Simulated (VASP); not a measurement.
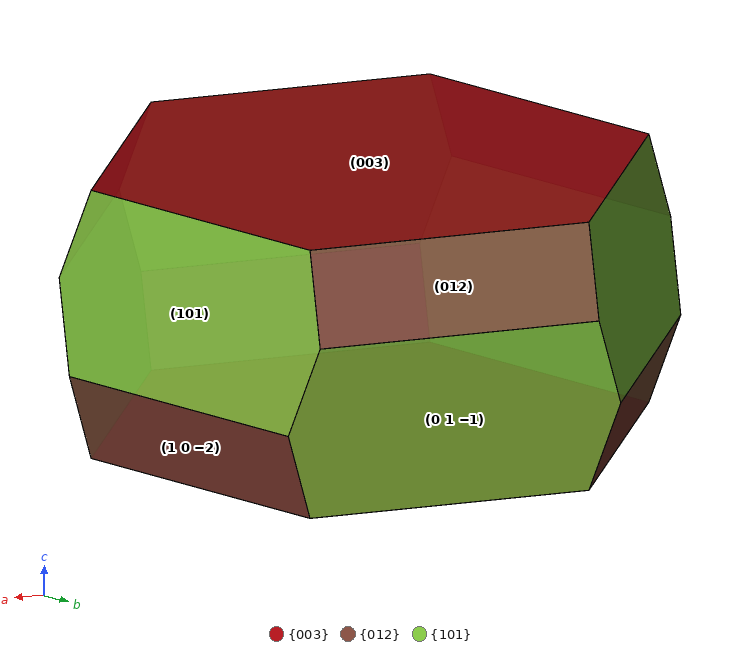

SiC₃, space group R3m (No. 160), a = 2.763 Å, b = 2.763 Å, c = 13.790 Å, α = 90.00°, β = 90.00°, γ = 120.00°. BFDH (Bravais–Friedel–Donnay–Harker) growth shape, computed from the cell and space group alone: each face lies at a distance from the centre proportional to 1/d(hkl), with d taken for the first order that the space group does not extinguish. It ignores bonding, solvent and kinetics. Source: the end point of a relaxation with VASP Kohn-Sham DFT of a periodic cell, LDA, VASP PAW LDA potentials, recommended in VASP; the starting structure was generated, so it need not be a known form of this composition. Forms under 0.4 % of the area are left out. Forms are taken in the Laue class: a face and its opposite count as one form.

Question: Which form makes up most of the surface, and how much?

Answer: {003}, with 2 faces and about 45 % of the area; its spacing is d = 4.597 Å.

Question: Why is the form written {003} rather than {001}?

Answer: The reflection 001 is extinguished by the lattice centring of R3m: equivalent layers repeat every d/3 = 4.597 Å, and the rule uses that shorter spacing.

Question: How many faces does the whole crystal have, by form?

Answer: 14 faces: 2 of {003}, 6 of {101} and 6 of {012}.

Question: List the forms with their spacings and shares.

Answer:
```
 form  faces  d (Å)  share of area (%)
{003}      2  4.597               45.2
{101}      6  2.358               37.1
{012}      6  2.261               17.7
```

The LDA cell relaxation behind this (4 atoms in its input) took 18 s of wall time on one MPI rank of Intel Xeon Platinum 8259CL (Skylake/Cascade Lake). Launch command: `mpirun -np 1 vasp_std > vasp.out`. The host was shared with other jobs, which can slow a run.

Checking the settings:

A setting needs another look in the VASP run above. ENCUT = 300 eV lies below the default cutoff (ENMAX) of the C potential. An incomplete basis shows most in the stress, where it acts as a false pressure (Pulay stress), and so also in a relaxed cell. The usual choice for stresses is about 1.3 times the largest ENMAX.

The run was repeated with this line in the INCAR, and nothing else changed:

```
ENCUT = 520
```

|  | first run | second run |
| --- | --- | --- |
| relaxed volume per atom (Å³) | 7.60 | 7.90 |
| relaxed length of the first cell vector (Å) | 2.763 | 2.804 |
| relaxed length of the third cell vector (Å) | 4.866 | 4.917 |
| gap on the k mesh (eV) | 1.32 | 1.44 |

With the change the relaxed volume per atom grows by 0.30 Å³ (3.9 %) and the gap rises by 0.12 eV. As far as this setting goes, the second run's values are the better ones. The other settings and the input cell are as before, and weren't tested.

Both runs used VASP 6.6.1, the later one in a build with local bug fixes that don't change this comparison. The second took 23 s on one core of an Intel Xeon 6975P-C, on a shared host.
